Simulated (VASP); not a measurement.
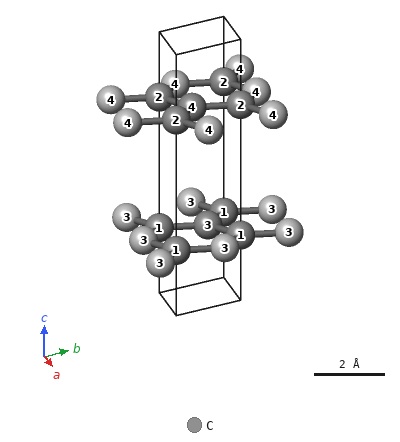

Figure 1. The input geometry (ball-and-stick view of the cell of the calculation, seen slightly off an axis; neighbours outside the cell are drawn fainter; atoms are numbered from 1 in the order of the input).

## Geometry relaxation of C (part 1 of 3)

C (4 atoms in the cell), computed with Kohn-Sham DFT of a periodic cell, PBE with D3(BJ), VASP PAW PBE potentials, recommended, no spin polarisation (VASP 6.6.1).

The structure derives from a Materials Project entry.

**OSZICAR**
```
N       E                     dE             d eps       ncg     rms          rms(c)
DAV:   1     0.173084384588E+02    0.17308E+02   -0.56024E+03  2108   0.680E+02
DAV:   2    -0.367184159293E+02   -0.54027E+02   -0.50316E+02  2592   0.175E+02
DAV:   3    -0.387593753766E+02   -0.20410E+01   -0.20266E+01  2424   0.339E+01
DAV:   4    -0.387841610571E+02   -0.24786E-01   -0.24746E-01  2488   0.397E+00
DAV:   5    -0.387847138336E+02   -0.55278E-03   -0.55225E-03  2416   0.575E-01    0.801E+00
DAV:   6    -0.373895419989E+02    0.13952E+01   -0.11953E+00  2280   0.732E+00    0.455E+00
DAV:   7    -0.368634540458E+02    0.52609E+00   -0.16463E+00  2188   0.860E+00    0.919E-01
DAV:   8    -0.368709731181E+02   -0.75191E-02   -0.45118E-02  2180   0.147E+00    0.110E-01
DAV:   9    -0.368706575469E+02    0.31557E-03   -0.13847E-03  2396   0.275E-01    0.491E-02
DAV:  10    -0.368708187677E+02   -0.16122E-03   -0.26101E-04  2316   0.118E-01    0.179E-02
DAV:  11    -0.368708203661E+02   -0.15985E-05   -0.38068E-06  2640   0.150E-02    0.317E-03
DAV:  12    -0.368708208122E+02   -0.44604E-06   -0.84931E-07  2312   0.674E-03    0.683E-04
DAV:  13    -0.368708208186E+02   -0.64009E-08   -0.69590E-08  1940   0.188E-03
   1 F= -.37393863E+02 E0= -.37393756E+02  d E =-.373939E+02
       N       E                     dE             d eps       ncg     rms          rms(c)
DAV:   1    -0.370806140267E+02   -0.20979E+00   -0.62700E+01  2024   0.746E+01    0.789E+00
DAV:   2    -0.359694637178E+02    0.11112E+01   -0.17435E+00  2220   0.102E+01    0.477E+00
DAV:   3    -0.355659396282E+02    0.40352E+00   -0.11427E+00  2080   0.806E+00    0.495E-01
DAV:   4    -0.355652907867E+02    0.64884E-03   -0.34165E-02  2192   0.143E+00    0.204E-01
DAV:   5    -0.355642284206E+02    0.10624E-02   -0.15851E-03  2220   0.403E-01    0.524E-02
DAV:   6    -0.355641719746E+02    0.56446E-04   -0.20889E-04  2328   0.109E-01    0.150E-02
DAV:   7    -0.355641724454E+02   -0.47078E-06   -0.59827E-06  2252   0.198E-02    0.521E-03
DAV:   8    -0.355641727163E+02   -0.27089E-06   -0.14744E-06  2220   0.101E-02    0.221E-03
DAV:   9    -0.355641727103E+02    0.60400E-08   -0.43436E-08  1724   0.173E-03
   2 F= -.36125243E+02 E0= -.36125133E+02  d E =0.126862E+01
       N       E                     dE             d eps       ncg     rms          rms(c)
DAV:   1    -0.379502051050E+02   -0.23860E+01   -0.24220E+01  2096   0.431E+01    0.489E+00
DAV:   2    -0.375369713524E+02    0.41323E+00   -0.78339E-01  2084   0.605E+00    0.312E+00
DAV:   3    -0.373399071388E+02    0.19706E+00   -0.65172E-01  2128   0.561E+00    0.522E-01
DAV:   4    -0.373368575159E+02    0.30496E-02   -0.29497E-02  2068   0.124E+00    0.101E-01
DAV:   5    -0.373366857080E+02    0.17181E-03   -0.91223E-04  2204   0.278E-01    0.146E-02
DAV:   6    -0.373366738512E+02    0.11857E-04   -0.12873E-05  2396   0.286E-02    0.973E-03
DAV:   7    -0.373366764577E+02   -0.26064E-05   -0.35370E-06  2216   0.164E-02    0.191E-03
DAV:   8    -0.373366772180E+02   -0.76030E-06   -0.61180E-07  2240   0.580E-03    0.171E-03
DAV:   9    -0.373366770755E+02    0.14246E-06   -0.21933E-08  1576   0.118E-03    0.259E-04
DAV:  10    -0.373366770732E+02    0.22658E-08   -0.35970E-09  1368   0.484E-04
   3 F= -.37872043E+02 E0= -.37871932E+02  d E =-.478180E+00
       N       E                     dE             d eps       ncg     rms          rms(c)
DAV:   1    -0.398610712553E+02   -0.25244E+01   -0.74027E+01  1944   0.736E+01    0.582E+00
DAV:   2    -0.384915438211E+02    0.13695E+01   -0.17689E+00  2060   0.105E+01    0.309E+00
DAV:   3    -0.379356522207E+02    0.55589E+00   -0.15825E+00  2228   0.892E+00    0.659E-01
DAV:   4    -0.379402879107E+02   -0.46357E-02   -0.74701E-02  2220   0.162E+00    0.296E-01
DAV:   5    -0.379397592106E+02    0.52870E-03   -0.22476E-03  2320   0.434E-01    0.571E-02
DAV:   6    -0.379396825669E+02    0.76644E-04   -0.17771E-04  2320   0.101E-01    0.161E-02
DAV:   7    -0.379397015436E+02   -0.18977E-04   -0.29984E-05  2204   0.436E-02    0.509E-03
DAV:   8    -0.379397027002E+02   -0.11566E-05   -0.13898E-06  2448   0.999E-03    0.160E-03
DAV:   9    -0.379397027474E+02   -0.47256E-07   -0.38887E-07  2248   0.445E-03
   4 F= -.38563966E+02 E0= -.38563879E+02  d E =-.691923E+00
       N       E                     dE             d eps       ncg     rms          rms(c)
DAV:   1    -0.388894457761E+02   -0.94974E+00   -0.32067E+01  1944   0.479E+01    0.377E+00
DAV:   2    -0.383197308026E+02    0.56971E+00   -0.79483E-01  2196   0.683E+00    0.203E+00
DAV:   3    -0.380848834154E+02    0.23485E+00   -0.71092E-01  2272   0.591E+00    0.417E-01
DAV:   4    -0.380852190154E+02   -0.33560E-03   -0.18038E-02  2272   0.919E-01    0.275E-01
DAV:   5    -0.380847442305E+02    0.47478E-03   -0.15054E-03  2276   0.358E-01    0.406E-02
DAV:   6    -0.380847385416E+02    0.56889E-05   -0.19223E-05  2336   0.383E-02    0.265E-02
DAV:   7    -0.380847450616E+02   -0.65200E-05   -0.55893E-06  2280   0.197E-02    0.111E-02
DAV:   8    -0.380847491729E+02   -0.41113E-05   -0.56025E-06  2176   0.200E-02    0.357E-03
DAV:   9    -0.380847491832E+02   -0.10363E-07   -0.10128E-07  1708   0.257E-03
   5 F= -.38769793E+02 E0= -.38769719E+02  d E =-.897750E+00
       N       E                     dE             d eps       ncg     rms          rms(c)
DAV:   1    -0.408225557682E+02   -0.27378E+01   -0.15831E+02  1948   0.113E+02    0.852E+00
DAV:   2    -0.386144414836E+02    0.22081E+01   -0.36694E+00  2276   0.156E+01    0.457E+00
DAV:   3    -0.376577072354E+02    0.95673E+00   -0.28036E+00  2256   0.122E+01    0.912E-01
DAV:   4    -0.376577271971E+02   -0.19962E-04   -0.75819E-02  2340   0.187E+00    0.466E-01
DAV:   5    -0.376559045167E+02    0.18227E-02   -0.33226E-03  2268   0.553E-01    0.599E-02
DAV:   6    -0.376558621616E+02    0.42355E-04   -0.18468E-04  2284   0.112E-01    0.201E-02
DAV:   7    -0.376558727074E+02   -0.10546E-04   -0.24280E-05  2256   0.430E-02    0.119E-02
DAV:   8    -0.376558710408E+02    0.16666E-05   -0.29457E-06  2212   0.132E-02    0.205E-03
DAV:   9    -0.376558711511E+02   -0.11033E-06   -0.90853E-08  1608   0.268E-03    0.408E-04
DAV:  10    -0.376558712318E+02   -0.80624E-07   -0.10363E-08  1268   0.972E-04
   6 F= -.38460470E+02 E0= -.38460431E+02  d E =-.588428E+00
       N       E                     dE             d eps       ncg     rms          rms(c)
DAV:   1    -0.411401423698E+02   -0.34843E+01   -0.11181E+02  1944   0.826E+01    0.660E+00
DAV:   2    -0.390512507468E+02    0.20889E+01   -0.24519E+00  2152   0.130E+01    0.381E+00
DAV:   3    -0.381032969064E+02    0.94795E+00   -0.33355E+00  2216   0.125E+01    0.105E+00
DAV:   4    -0.380945220977E+02    0.87748E-02   -0.74900E-02  2240   0.183E+00    0.728E-01
DAV:   5    -0.380899625528E+02    0.45595E-02   -0.13820E-02  2184   0.912E-01    0.112E-01
DAV:   6    -0.380900327777E+02   -0.70225E-04   -0.90899E-04  2416   0.248E-01    0.713E-02
DAV:   7    -0.380902037944E+02   -0.17102E-03   -0.27343E-04  2284   0.128E-01    0.935E-02
DAV:   8    -0.380901022375E+02    0.10156E-03   -0.21206E-04  2136   0.105E-01    0.931E-03
DAV:   9    -0.380901008366E+02    0.14009E-05   -0.81212E-06  2444   0.227E-02    0.606E-03
DAV:  10    -0.380901013575E+02   -0.52095E-06   -0.19279E-07  1824   0.357E-03    0.224E-03
DAV:  11    -0.380901019022E+02   -0.54465E-06   -0.52104E-08  1352   0.204E-03    0.421E-04
DAV:  12    -0.380901018225E+02    0.79660E-07   -0.51303E-09  1216   0.708E-04
   7 F= -.38798995E+02 E0= -.38798923E+02  d E =-.926952E+00
       N       E                     dE             d eps       ncg     rms          rms(c)
DAV:   1    -0.380985760294E+02   -0.84741E-02   -0.52274E-01  1944   0.597E+00    0.475E-01
DAV:   2    -0.380891641654E+02    0.94119E-02   -0.11787E-02  2152   0.842E-01    0.258E-01
DAV:   3    -0.380852733997E+02    0.38908E-02   -0.11850E-02  2260   0.765E-01    0.549E-02
DAV:   4    -0.380852692590E+02    0.41408E-05   -0.18525E-04  2268   0.106E-01    0.433E-02
DAV:   5    -0.380852572224E+02    0.12037E-04   -0.31057E-05  2240   0.493E-02    0.536E-03
DAV:   6    -0.380852575352E+02   -0.31280E-06   -0.15669E-06  2352   0.967E-03    0.476E-03
DAV:   7    -0.380852587318E+02   -0.11966E-05   -0.39502E-07  2256   0.590E-03    0.982E-04
DAV:   8    -0.380852585884E+02    0.14341E-06   -0.76474E-08  1288   0.212E-03    0.770E-04
DAV:   9    -0.380852585132E+02    0.75225E-07   -0.72807E-09  1108   0.836E-04
   8 F= -.38801646E+02 E0= -.38801576E+02  d E =-.929603E+00
       N       E                     dE             d eps       ncg     rms          rms(c)
DAV:   1    -0.381593147882E+02   -0.74056E-01   -0.79533E+00  2032   0.247E+01    0.238E+00
DAV:   2    -0.380120599294E+02    0.14725E+00   -0.21231E-01  2196   0.353E+00    0.134E+00
DAV:   3    -0.379582161893E+02    0.53844E-01   -0.15273E-01  2204   0.282E+00    0.130E-01
DAV:   4    -0.379581994570E+02    0.16732E-04   -0.22984E-03  2284   0.375E-01    0.797E-02
DAV:   5    -0.379580851189E+02    0.11434E-03   -0.85014E-05  2316   0.995E-02    0.124E-02
DAV:   6    -0.379580875235E+02   -0.24046E-05   -0.50299E-06  2304   0.216E-02    0.275E-03
DAV:   7    -0.379580881787E+02   -0.65519E-06   -0.37518E-07  2248   0.519E-03    0.147E-03
DAV:   8    -0.379580882384E+02   -0.59711E-07   -0.11586E-07  1632   0.340E-03
   9 F= -.38679875E+02 E0= -.38679822E+02  d E =0.121770E+00
       N       E                     dE             d eps       ncg     rms          rms(c)
DAV:   1    -0.382108383907E+02   -0.25275E+00   -0.42607E+00  2048   0.175E+01    0.171E+00
DAV:   2    -0.381290864590E+02    0.81752E-01   -0.10717E-01  2204   0.252E+00    0.976E-01
DAV:   3    -0.380980407463E+02    0.31046E-01   -0.91515E-02  2172   0.211E+00    0.954E-02
DAV:   4    -0.380980101559E+02    0.30590E-04   -0.14185E-03  2312   0.286E-01    0.472E-02
DAV:   5    -0.380979462808E+02    0.63875E-04   -0.67087E-05  2280   0.860E-02    0.464E-03
DAV:   6    -0.380979468601E+02   -0.57931E-06   -0.11335E-06  2340   0.922E-03    0.231E-03
DAV:   7    -0.380979470334E+02   -0.17327E-06   -0.33623E-07  2264   0.516E-03    0.755E-04
DAV:   8    -0.380979470800E+02   -0.46580E-07   -0.42054E-08  1392   0.193E-03
  10 F= -.38818922E+02 E0= -.38818855E+02  d E =-.172763E-01
       N       E                     dE             d eps       ncg     rms          rms(c)
DAV:   1    -0.380978743397E+02    0.72694E-04   -0.41113E-04  2048   0.173E-01    0.168E-02
DAV:   2    -0.380978665199E+02    0.78198E-05   -0.10509E-05  2212   0.247E-02    0.948E-03
DAV:   3    -0.380978640032E+02    0.25167E-05   -0.83823E-06  2192   0.203E-02    0.854E-04
DAV:   4    -0.380978640434E+02   -0.40203E-07   -0.11770E-07  1772   0.267E-03
  11 F= -.38818932E+02 E0= -.38818866E+02  d E =-.172869E-01
       N       E                     dE             d eps       ncg     rms          rms(c)
DAV:   1    -0.380977939543E+02    0.70049E-04   -0.21470E-04  2044   0.125E-01    0.121E-02
DAV:   2    -0.380977898620E+02    0.40923E-05   -0.54967E-06  2200   0.178E-02    0.685E-03
DAV:   3    -0.380977886167E+02    0.12453E-05   -0.43887E-06  2180   0.147E-02    0.618E-04
DAV:   4    -0.380977886458E+02   -0.29008E-07   -0.61267E-08  1548   0.193E-03
  12 F= -.38818925E+02 E0= -.38818858E+02  d E =-.172793E-01
       N       E                     dE             d eps       ncg     rms          rms(c)
DAV:   1    -0.380972322987E+02    0.55632E-03   -0.16497E-03  2164   0.395E-01    0.307E-02
DAV:   2    -0.380972199144E+02    0.12384E-04   -0.28445E-05  2428   0.416E-02    0.213E-02
DAV:   3    -0.380972106896E+02    0.92247E-05   -0.12626E-05  2308   0.279E-02    0.193E-03
DAV:   4    -0.380972107474E+02   -0.57795E-07   -0.49263E-07  2248   0.534E-03
  13 F= -.38818862E+02 E0= -.38818795E+02  d E =0.628110E-04
       N       E                     dE             d eps       ncg     rms          rms(c)
DAV:   1    -0.380976663599E+02   -0.45567E-03   -0.88002E-04  2148   0.289E-01    0.226E-02
DAV:   2    -0.380976601501E+02    0.62097E-05   -0.15118E-05  2432   0.304E-02    0.156E-02
DAV:   3    -0.380976576306E+02    0.25196E-05   -0.66055E-06  2304   0.203E-02    0.143E-03
DAV:   4    -0.380976575039E+02    0.12671E-06   -0.25841E-07  2112   0.387E-03    0.603E-04
DAV:   5    -0.380976575234E+02   -0.19595E-07   -0.31041E-08  1148   0.139E-03
  14 F= -.38818936E+02 E0= -.38818869E+02  d E =-.111662E-04
       N       E                     dE             d eps       ncg     rms          rms(c)
DAV:   1    -0.380976547250E+02    0.27788E-05   -0.57775E-08  1036   0.231E-03    0.212E-04
DAV:   2    -0.380976547208E+02    0.42079E-08   -0.34746E-09  1000   0.575E-04
  15 F= -.38818936E+02 E0= -.38818869E+02  d E =-.111668E-04
       N       E                     dE             d eps       ncg     rms          rms(c)
DAV:   1    -0.380975978704E+02    0.56855E-04   -0.34251E-05  1948   0.482E-02    0.393E-03
DAV:   2    -0.380975972057E+02    0.66476E-06   -0.78159E-07  2160   0.691E-03    0.212E-03
DAV:   3    -0.380975969340E+02    0.27162E-06   -0.78711E-07  2284   0.627E-03    0.444E-04
DAV:   4    -0.380975969333E+02    0.70156E-09   -0.11598E-08  1084   0.854E-04
  16 F= -.38818937E+02 E0= -.38818870E+02  d E =-.524086E-06
```

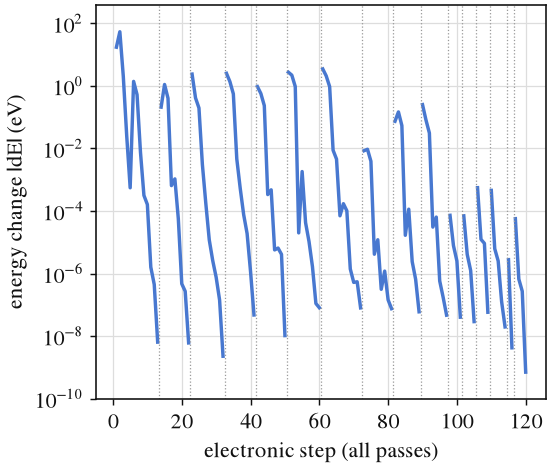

Figure 2. Convergence of the self-consistent field: energy change |dE| against the electronic step. Each stretch between dotted lines is the SCF of one geometry step of a relaxation. The 16 ionic steps take 2 to 13 electronic steps each. The density is held fixed in the first few steps, and dE rises again when its update begins.

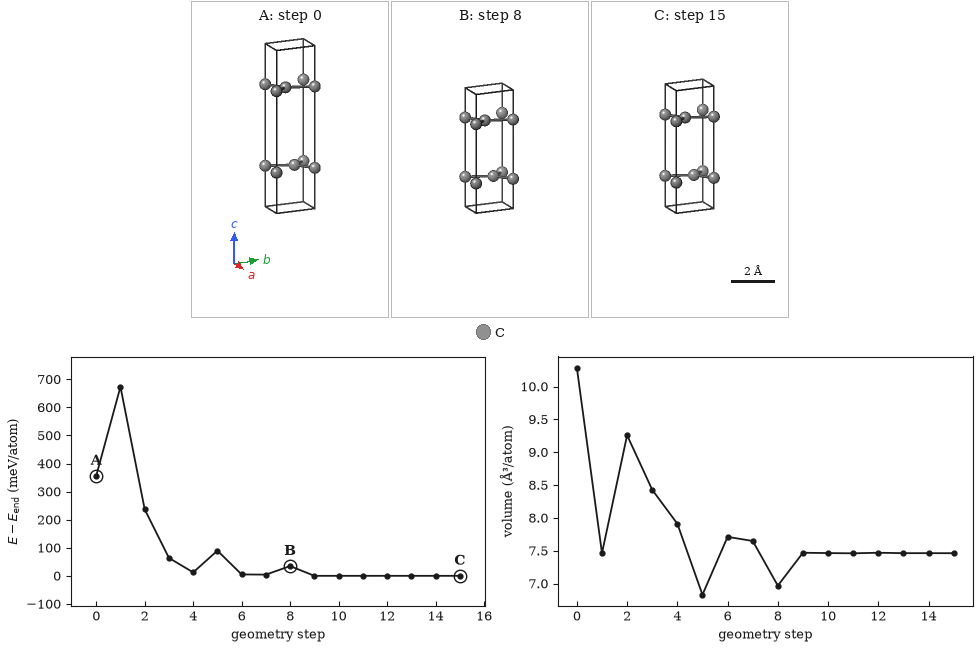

Figure 3. Frames of the relaxation (ball-and-stick view of the cell of the calculation, seen slightly off an axis) above the curves, on which the letters mark them (steps are counted from 0).

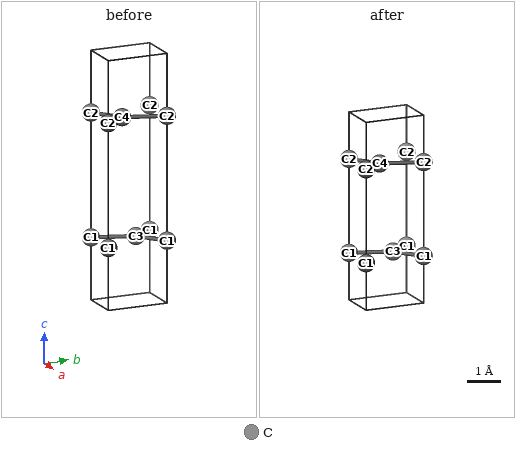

Figure 4. Before (left) and after (right) the relaxation, at one scale (ball-and-stick view of the cell of the calculation, seen slightly off an axis). Over 15 geometry steps the energy falls by 356 meV per atom. All forces vanish by symmetry, so only the cell relaxes. The atoms keep their places relative to the cell (all moves are under 0.005 Å). The drawn cell changes as follows: a = b 2.467 → 2.423 Å (−1.8 %), c 7.803 → 5.871 Å (−24.8 %); the volume changes by −27.4 %. Among the contacts that change: C1–C3 1.424 → 1.399 Å. The space group stays P6_3/mmc (No. 194). (Atoms are counted from 1 in the order of the input.)

**Parts of OUTCAR**
```
EDIFF = 1E-7
   EDIFFG = -0.002
   ENCUT = 250
   GGA = PE
   IBRION = 2
   ISIF = 3
   ISMEAR = 0
   IVDW = 12
   LASPH = T
   LREAL = F
   NELM = 80
   NSW = 80
   PREC = Accurate
 IVDW          = 12
 VDW_S6        =  1.00000000  s6, scaling of the dipole-dipole dispersion
 VDW_S8        =  0.78750002  s8, scaling of the dipole-quadrupole dispersion
 VDW_A1        =  0.42890000  a1, scaling of the critical radii
 VDW_A2        =  4.44070005  a2, offset of the critical radii
 VDW_RADIUS    = 50.20216178  two-body interaction cutoff (in Angstroms)
 VDW_CNRADIUS  = 21.16708996  CN, coordination number cutoff (in Angstroms)

 ion  position               nearest neighbor table
   1  0.000  0.000  0.250-   3 1.42   3 1.42   3 1.42
   2  0.000  0.000  0.750-   4 1.42   4 1.42   4 1.42
   3  0.333  0.667  0.250-   1 1.42   1 1.42   1 1.42
   4  0.667  0.333  0.750-   2 1.42   2 1.42   2 1.42

  LATTYP: Found a hexagonal cell.
 ALAT       =     2.4672912600
 C/A-ratio  =     3.1626071581

  Lattice vectors:

 A1 = (   2.4672912600,   0.0000000000,   0.0000000000)
 A2 = (  -1.2336456300,   2.1367369100,   0.0000000000)
 A3 = (   0.0000000000,   0.0000000000,   7.8030730000)

Analysis of symmetry for initial positions (statically):
=====================================================================
 Subroutine PRICEL returns:
 Original cell was already a primitive cell.

 Routine SETGRP: Setting up the symmetry group for a
 hexagonal supercell.

 Subroutine GETGRP returns: Found 24 space group operations
 (whereof 12 operations were pure point group operations)
 out of a pool of 24 trial point group operations.

The static configuration has the point symmetry D_3d.
 The point group associated with its full space group is D_6h.

Analysis of symmetry for dynamics (positions and initial velocities):
=====================================================================
 Subroutine PRICEL returns:
 Original cell was already a primitive cell.

 Routine SETGRP: Setting up the symmetry group for a
 hexagonal supercell.

 Subroutine GETGRP returns: Found 24 space group operations
 (whereof 12 operations were pure point group operations)
 out of a pool of 24 trial point group operations.

The dynamic configuration has the point symmetry D_3d.
 The point group associated with its full space group is D_6h.

 Subroutine INISYM returns: Found 24 space group operations
 (whereof 12 operations are pure point group operations),
 and found     1 'primitive' translations

----------------------------------------------------------------------------------------

                                     Primitive cell

  volume of cell :      41.1374

  direct lattice vectors                    reciprocal lattice vectors
     2.467291260  0.000000000  0.000000000     0.405302777  0.234001668  0.000000000
    -1.233645630  2.136736910  0.000000000     0.000000000  0.468003335  0.000000000
     0.000000000  0.000000000  7.803073000     0.000000000  0.000000000  0.128154639

  length of vectors
     2.467291260  2.467291260  7.803073000     0.468003335  0.468003335  0.128154639

  position of ions in fractional coordinates (direct lattice)
     0.000000000  0.000000000  0.250000000
     0.000000000  0.000000000  0.750000000
     0.333333330  0.666666670  0.250000000
     0.666666670  0.333333330  0.750000000

  ion indices of the primitive-cell ions
   primitive index   ion index
                 1           1
                 2           2
                 3           3
                 4           4

----------------------------------------------------------------------------------------

 KPOINTS: k-points
```

Run time: the PBE+D3(BJ) cell relaxation behind this (4 atoms in its input) took 86 s on one MPI rank of Intel Xeon Platinum 8488C (Sapphire Rapids). Launch command: `mpirun -np 1 vasp_std > vasp.out`. The host was shared with other jobs, which can slow a run.

Follow-up:

There is a fault in the input of the VASP run above. ENCUT = 250 eV lies below the default cutoff (ENMAX) of the C potential. An incomplete basis shows most in the stress, where it acts as a false pressure (Pulay stress), and so also in a relaxed cell. The usual choice for stresses is about 1.3 times the largest ENMAX.

The run was repeated with this line in the INCAR, and nothing else changed:

```
ENCUT = 520
```

|  | first run | second run |
| --- | --- | --- |
| relaxed volume per atom (Å³) | 7.46 | 8.80 |
| relaxed length of the first cell vector (Å) | 2.423 | 2.466 |
| relaxed length of the third cell vector (Å) | 5.871 | 6.680 |

With the change the relaxed volume per atom grows by 1.34 Å³ (18 %). As far as this setting goes, the second run's values are the better ones. But the second run ends far from its input cell, whose plane waves it kept, so it should be relaxed again from there. The other settings and the input cell are as before, and weren't tested. The table's cell vectors are those of the input file, which needn't be the axes named or drawn above.

Both runs used VASP 6.6.1, the later one in a build with local bug fixes that don't change this comparison. The second took 219 s on one core of an Intel Xeon 6975P-C, on a shared host.
